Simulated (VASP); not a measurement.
# BN: geometry relaxation (part 2 of 4)

Continued. System: BN (P6₃/mmc, 4 atoms in the cell). Method: Kohn-Sham DFT of a periodic cell, PBE with D3(BJ), VASP PAW PBE potentials, recommended, no spin polarisation (VASP 6.6.1); cutoff 200 eV, 15×15×6 k-mesh, Gaussian smearing of 0.02 eV. The structure derives from an entry of the Crystallography Open Database.

Geometry of the input (Å; fractional positions):
```
2.4982  0.0000  0.0000
-1.2491  2.1635  0.0000
0.0000  0.0000  6.6357
B  0.3333  0.6667  0.2500
B  0.6667  0.3333  0.7500
N  0.3333  0.6667  0.7500
N  0.6667  0.3333  0.2500
```

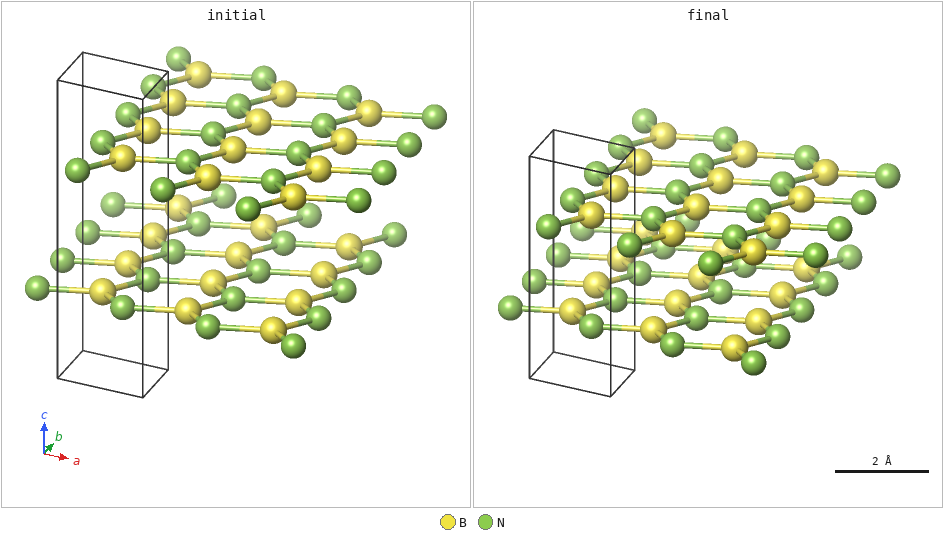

Figure 1. Before (left) and after (right) the relaxation, at one scale (ball-and-stick view of the cell of the calculation, repeated 3 × 4 × 1, with bonded neighbours outside it, seen slightly off an axis). The atoms keep their places relative to the cell (all moves are under 0.005 Å). Cell: a = b 2.498 → 2.374 Å (−5.0 %), c 6.636 → 4.942 Å (−25.5 %). Volume −32.8 %. Among the contacts that change: B1–N4 1.442 → 1.370 Å. The space group stays P6_3/mmc (No. 194). Over 14 geometry steps the energy falls by 1132 meV per atom. All forces vanish by symmetry, so only the cell relaxes. (Atoms are counted from 1 in the order of the input.)

Parts of OUTCAR:
```
EDIFF = 1E-7
   EDIFFG = -0.002
   ENCUT = 200
   GGA = PE
   IBRION = 2
   ISIF = 3
   ISMEAR = 0
   IVDW = 12
   LASPH = T
   LREAL = F
   NELM = 80
   NSW = 80
   PREC = Accurate
 IVDW          = 12
 VDW_S6        =  1.00000000  s6, scaling of the dipole-dipole dispersion
 VDW_S8        =  0.78750002  s8, scaling of the dipole-quadrupole dispersion
 VDW_A1        =  0.42890000  a1, scaling of the critical radii
 VDW_A2        =  4.44070005  a2, offset of the critical radii
 VDW_RADIUS    = 50.20216178  two-body interaction cutoff (in Angstroms)
 VDW_CNRADIUS  = 21.16708996  CN, coordination number cutoff (in Angstroms)

 ion  position               nearest neighbor table
   1  0.333  0.667  0.250-   4 1.44   4 1.44   4 1.44
   2  0.667  0.333  0.750-   3 1.44   3 1.44   3 1.44
   3  0.333  0.667  0.750-   2 1.44   2 1.44   2 1.44
   4  0.667  0.333  0.250-   1 1.44   1 1.44   1 1.44

  LATTYP: Found a hexagonal cell.
 ALAT       =     2.4982400000
 C/A-ratio  =     2.6561499296

  Lattice vectors:

 A1 = (   2.4982400000,   0.0000000000,   0.0000000000)
 A2 = (  -1.2491200000,   2.1635393000,   0.0000000000)
 A3 = (   0.0000000000,   0.0000000000,   6.6357000000)

Analysis of symmetry for initial positions (statically):
=====================================================================
 Subroutine PRICEL returns:
 Original cell was already a primitive cell.

 Routine SETGRP: Setting up the symmetry group for a
 hexagonal supercell.

 Subroutine GETGRP returns: Found 24 space group operations
 (whereof 12 operations were pure point group operations)
 out of a pool of 24 trial point group operations.

The static configuration has the point symmetry D_3d.
 The point group associated with its full space group is D_6h.

Analysis of symmetry for dynamics (positions and initial velocities):
=====================================================================
 Subroutine PRICEL returns:
 Original cell was already a primitive cell.

 Routine SETGRP: Setting up the symmetry group for a
 hexagonal supercell.

 Subroutine GETGRP returns: Found 24 space group operations
 (whereof 12 operations were pure point group operations)
 out of a pool of 24 trial point group operations.

The dynamic configuration has the point symmetry D_3d.
 The point group associated with its full space group is D_6h.

 Subroutine INISYM returns: Found 24 space group operations
 (whereof 12 operations are pure point group operations),
 and found     1 'primitive' translations

----------------------------------------------------------------------------------------

                                     Primitive cell

  volume of cell :      35.8662

  direct lattice vectors                    reciprocal lattice vectors
     2.498240000  0.000000000  0.000000000     0.400281798  0.231102805  0.000000000
    -1.249120000  2.163539300  0.000000000     0.000000000  0.462205609  0.000000000
     0.000000000  0.000000000  6.635700000     0.000000000  0.000000000  0.150700002

  length of vectors
     2.498240000  2.498239996  6.635700000     0.462205608  0.462205609  0.150700002

  position of ions in fractional coordinates (direct lattice)
     0.333333330  0.666666670  0.250000000
     0.666666670  0.333333330  0.750000000
     0.333333330  0.666666670  0.750000000
     0.666666670  0.333333330  0.250000000

  ion indices of the primitive-cell ions
   primitive index   ion index
                 1           1
                 2           2
                 3           3
                 4           4

----------------------------------------------------------------------------------------

 KPOINTS: k-points

Automatic generation of k-mesh.
 Grid dimensions read from file:
 generate k-points for:   15   15    6

 Generating k-lattice:

  Cartesian coordinates                     Fractional coordinates (reciprocal lattice)
     0.026685453  0.015406854  0.000000000     0.066666667 -0.000000000  0.000000000
     0.000000000  0.030813707  0.000000000     0.000000000  0.066666667  0.000000000
     0.000000000  0.000000000  0.025116667     0.000000000  0.000000000  0.166666667

  Length of vectors
     0.030813707  0.030813707  0.025116667

  Shift w.r.t. Gamma in fractional coordinates (k-lattice)
     0.000000000  0.000000000  0.000000000

 Subroutine IBZKPT returns following result:
 ===========================================

 Found    108 irreducible k-points:

 Following reciprocal coordinates:
            Coordinates               Weight
  0.000000  0.000000  0.000000      1.000000
  0.066667  0.000000  0.000000      6.000000
  0.133333 -0.000000  0.000000      6.000000
  0.200000 -0.000000  0.000000      6.000000
  0.266667 -0.000000  0.000000      6.000000
  0.333333  0.000000  0.000000      6.000000
  0.400000 -0.000000  0.000000      6.000000
  0.466667 -0.000000  0.000000      6.000000
  0.066667  0.066667  0.000000      6.000000
  0.133333  0.066667  0.000000     12.000000
  0.200000  0.066667  0.000000     12.000000
  0.266667  0.066667  0.000000     12.000000
  0.333333  0.066667  0.000000     12.000000
  0.400000  0.066667  0.000000     12.000000
  0.466667  0.066667  0.000000      6.000000
  0.133333  0.133333  0.000000      6.000000
  0.200000  0.133333  0.000000     12.000000
  0.266667  0.133333  0.000000     12.000000
  0.333333  0.133333  0.000000     12.000000
  0.400000  0.133333  0.000000     12.000000
  0.200000  0.200000  0.000000      6.000000
  0.266667  0.200000  0.000000     12.000000
  0.333333  0.200000  0.000000     12.000000
  0.400000  0.200000  0.000000      6.000000
 [... further k-points ...]
   k-points           NKPTS =    108   k-points in BZ     NKDIM =    108   number of bands    NBANDS=     12
   number of dos      NEDOS =    301   number of ions     NIONS =      4
   total plane-waves  NPLWV =   4608
   dimension x,y,z NGX =    12 NGY =   12 NGZ =   32
   dimension x,y,z NGXF=    24 NGYF=   24 NGZF=   64
   ions per type =               2   2
   NGX,Y,Z   is equivalent  to a cutoff of   7.99,  7.99,  8.02 a.u.
   NGXF,Y,Z  is equivalent  to a cutoff of  15.97, 15.97, 16.03 a.u.
 SYSTEM =  unknown system
   PREC   = accura    normal or accurate (medium, high low for compatibility)
   ISTART =      0    job   : 0-new  1-cont  2-samecut
   ICHARG =      2    charge: 1-file 2-atom 10-const
   ISPIN  =      1    spin polarized calculation?
   LNONCOLLINEAR =      F non collinear calculations
   LSORBIT =      F    spin-orbit coupling
   LASPH  =      T    aspherical Exc in radial PAW
   ENCUT  =  200.0 eV  14.70 Ry    3.83 a.u.   2.88  2.88  7.65*2*pi/ulx,y,z
   NELM   =     80;   NELMIN=  2; NELMDL= -5     # of ELM steps
   EDIFF  = 0.1E-06   stopping-criterion for ELM
   LREAL  =      F    real-space projection
   EDIFFG = -.2E-02   stopping-criterion for IOM
   NSW    =     80    number of steps for IOM
   IBRION =      2    ionic relax: 0-MD 1-quasi-New 2-CG
   NFREE  =      1    steps in history (QN), initial steepest desc. (CG)
   ISIF   =      3    stress and relaxation
   ISYM   =      2    0-nonsym 1-usesym 2-fastsym
   POTIM  = 0.5000    time-step for ionic-motion
   TEBEG  =    0.0;   TEEND  =   0.0 temperature during run
   PSTRESS=    0.0 pullay stress
   NELECT =      16.0000    total number of electrons
   NUPDOWN=      -1.0000    fix difference up-down
   EMIN   =  10.00;   EMAX   =-10.00  energy-range for DOS
   EFERMI =   0.00;   METHOD = LEGACY
   ISMEAR =     0;   SIGMA  =   0.02  broadening in eV -4-tet -1-fermi 0-gaus
   EFERMI_NEDOS =   21; number of points for ismear=-14 and -15
   IALGO  =     68    algorithm
   IMIX   =      4    mixing-type and parameters
     AMIX     =   0.40;   BMIX     =  1.00
     AMIX_MAG =   1.60;   BMIX_MAG =  1.00
  volume/ion in A,a.u.               =       8.97        60.51
  Fermi-wavevector in a.u.,A,eV,Ry     =   1.250891  2.363842 21.289433  1.564729
  Thomas-Fermi vector in A             =   2.384864
   LORBIT       =      0    0 simple, 1 ext, 2 COOP (PROOUT), +10 PAW based schemes
   GGA     = PE    functional components
   LHFCALC =     F    Hartree Fock is set to
   AEXX    =    0.0000 exact exchange contribution
   IVDW    =    12    specifies the selected vdW correction
   LEPSILON=     F    determine dielectric tensor
   LRPA    =     F    only Hartree local field effects (RPA)
 conjugate gradient relaxation of ions
 non-spin polarized calculation
 RMM-DIIS sequential band-by-band and
 Gauss-broadening in eV      SIGMA  =   0.02
  energy-cutoff  :      200.00
  volume of cell :       35.87
 maximum number of plane-waves:       241
 NGX is ok and might be reduce to    12
   NGX =  5   NGY =  5   NGZ = 15

--------------------------------------- Ionic step        1  -------------------------------------------

 number of electron      15.9999964 magnetization

 Free energy of the ion-electron system (eV)
  ---------------------------------------------------
  ext. energy  EPLUGINS =         0.00000000
  ---------------------------------------------------
  free energy    TOTEN  =       -33.67107476 eV

  energy without entropy =      -33.67107476  energy(sigma->0) =      -33.67107476

------------------------ aborting loop because EDIFF is reached ----------------------------------------

 Edisp (eV)   -0.56768

 E8    (eV) :    -0.1663

  FORCE on cell =-STRESS in cart. coord.  units (eV):
  Direction    XX          YY          ZZ          XY          YZ          ZX
  --------------------------------------------------------------------------------------
  -------------------------------------------------------------------------------------
  Total     -22.15976   -22.15976   -23.90634     0.00000    -0.00000     0.00000
  in kB    -989.89672  -989.89672 -1067.91800     0.00000    -0.00000     0.00000
  external pressure =    -1015.90 kB  Pullay stress =        0.00 kB

 VOLUME and BASIS-vectors are now :
 -----------------------------------------------------------------------------
  energy-cutoff  :      200.00
  volume of cell :       35.87
      direct lattice vectors                 reciprocal lattice vectors
     2.498240000  0.000000000  0.000000000     0.400281798  0.231102805  0.000000000
    -1.249120000  2.163539300  0.000000000     0.000000000  0.462205609  0.000000000
     0.000000000  0.000000000  6.635700000     0.000000000  0.000000000  0.150700002

 POSITION                                       TOTAL-FORCE (eV/Angst)
 -----------------------------------------------------------------------------------
     -0.00000      1.44236      1.65892         0.000000     -0.000000      0.000000
      1.24912      0.72118      4.97677        -0.000000     -0.000000      0.000000
     -0.00000      1.44236      4.97677        -0.000000      0.000000      0.000000
      1.24912      0.72118      1.65892         0.000000     -0.000000      0.000000
 -----------------------------------------------------------------------------------
    total drift:                               -0.000002      0.000001      0.000000

  FREE ENERGIE OF THE ION-ELECTRON SYSTEM (eV)
  ---------------------------------------------------
  free  energy   TOTEN  =       -34.2387540170 eV

  energy  without entropy=      -34.2387540170  energy(sigma->0) =      -34.23875402

--------------------------------------- Ionic step        2  -------------------------------------------

 number of electron      15.9999980 magnetization

 E-fermi :  14.2666     XC(G=0): -14.9401

 val. band max:       14.0758275422   @ k =   0.0000   0.0000   0.0000
 cond. band min:      16.7712791192   @ k =   0.4667   0.0667   0.1667
 fundamental gap:      2.6954515770
 Fermi energy:        14.2666343915

 k-point     1 :       0.0000    0.0000    0.0000
  band No.  band energies     occupation
      1     -13.0890      2.00000
      2     -10.8196      2.00000
      3      -3.4490      2.00000
      4       3.6275      2.00000
      5      13.8538      2.00000
      6      13.8538      2.00000
      7      14.0758      2.00000
      8      14.0758      2.00000
      9      19.9506      0.00000
     10      33.3491      0.00000
     11      33.6881      0.00000
     12      34.0841      0.00000

 k-point     2 :       0.0667    0.0000    0.0000
  band No.  band energies     occupation
      1     -12.9361      2.00000
      2     -10.6930      2.00000
      3      -3.1998      2.00000
      4       3.8650      2.00000
      5      13.1811      2.00000
      6      13.3743      2.00000
      7      13.4330      2.00000
      8      13.6135      2.00000
      9      20.1102      0.00000
     10      33.3505      0.00000
     11      33.7649      0.00000
     12      34.2927      0.00000

 k-point     3 :       0.1333   -0.0000    0.0000
  band No.  band energies     occupation
      1     -12.4819      2.00000
      2     -10.3191      2.00000
      3      -2.4595      2.00000
      4       4.5460      2.00000
      5      11.3731      2.00000
      6      11.7118      2.00000
      7      12.1823      2.00000
      8      12.4498      2.00000
      9      20.6393      0.00000
     10      33.1305      0.00000
     11      34.2189      0.00000
     12      34.7510      0.00000

 k-point     4 :       0.2000   -0.0000    0.0000
  band No.  band energies     occupation
      1     -11.7385      2.00000
      2      -9.7073      2.00000
      3      -1.2331      2.00000
      4       5.6627      2.00000
      5       8.8880      2.00000
      6       9.3579      2.00000
      7      10.7296      2.00000
      8      11.0215      2.00000
      9      21.5879      0.00000
     10      31.5529      0.00000
     11      33.2287      0.00000
     12      34.7213      0.00000

 k-point     5 :       0.2667   -0.0000    0.0000
  band No.  band energies     occupation
      1     -10.7300      2.00000
      2      -8.8883      2.00000
      3       0.4580      2.00000
      4       6.1542      2.00000
      5       6.8219      2.00000
      6       7.1592      2.00000
      7       9.3319      2.00000
      8       9.6222      2.00000
      9      22.9614      0.00000
     10      27.2738      0.00000
     11      30.8671      0.00000
     12      34.9533      0.00000

 [... the levels of 18 k-points are left out ...]

 k-point    24 :       0.4000    0.2000    0.0000
  band No.  band energies     occupation
      1      -5.5697      2.00000
      2      -5.1750      2.00000
      3      -1.1971      2.00000
      4      -0.7702      2.00000
      5       5.7714      2.00000
      6       5.9371      2.00000
      7       9.1856      2.00000
      8      12.0868      2.00000
      9      18.2123      0.00000
     10      21.9568      0.00000
     11      28.1004      0.00000
     12      32.4114      0.00000

 [... further k-points ...]

------------------------ aborting loop because EDIFF is reached ----------------------------------------

 Edisp (eV)   -1.45898

 E8    (eV) :    -0.4335

  FORCE on cell =-STRESS in cart. coord.  units (eV):
  Direction    XX          YY          ZZ          XY          YZ          ZX
  --------------------------------------------------------------------------------------
  -------------------------------------------------------------------------------------
  Total     148.45748   148.45748     6.55561     0.00000     0.00000     0.00000
  in kB   17355.92903 17355.92901   766.40596     0.00000     0.00000     0.00000
  external pressure =    11826.09 kB  Pullay stress =        0.00 kB

 VOLUME and BASIS-vectors are now :
 -----------------------------------------------------------------------------
  energy-cutoff  :      200.00
  volume of cell :       13.70
      direct lattice vectors                 reciprocal lattice vectors
     1.830556950 -0.000000000  0.000000000     0.546281830  0.315395962  0.000000000
    -0.915278475  1.585308821 -0.000000000     0.000000000  0.630791923  0.000000000
     0.000000000 -0.000000000  4.722453360     0.000000000  0.000000000  0.211754341

 POSITION                                       TOTAL-FORCE (eV/Angst)
```

Cost: the PBE+D3(BJ) cell relaxation behind this (4 atoms in its input) took 29 s of wall time on 4 MPI ranks of Intel Xeon Platinum 8259CL (Skylake/Cascade Lake). Launch command: `mpirun -np 4 vasp_std > vasp.out`. The host was shared with other jobs.

In VASP's log, the TOTEN of an electronic step leaves out the dispersion correction, which the final TOTEN includes.

A closer look at the VASP input:

A setting needs another look in the VASP run above. ENCUT = 200 eV lies below the default cutoff (ENMAX) of the N potential. An incomplete basis shows most in the stress, where it acts as a false pressure (Pulay stress), and so also in a relaxed cell. The usual choice for stresses is about 1.3 times the largest ENMAX.

The run was repeated with this line in the INCAR, and nothing else changed:

```
ENCUT = 520
```

|  | first run | second run |
| --- | --- | --- |
| relaxed volume per atom (Å³) | 6.03 | 8.96 |
| relaxed length of the first cell vector (Å) | 2.374 | 2.507 |
| relaxed length of the third cell vector (Å) | 4.942 | 6.586 |
| gap on the k mesh (eV) | 4.09 | 4.27 |

With the change the relaxed volume per atom grows by 2.93 Å³ (49 %) and the gap rises by 0.18 eV. As far as this setting goes, the second run's values are the better ones. The other settings and the input cell are as before, and weren't tested.

Both runs used VASP 6.6.1, the later one in a build with local bug fixes that don't change this comparison. The second took 147 s on one core of an Intel Xeon Platinum 8259CL, on a shared host.
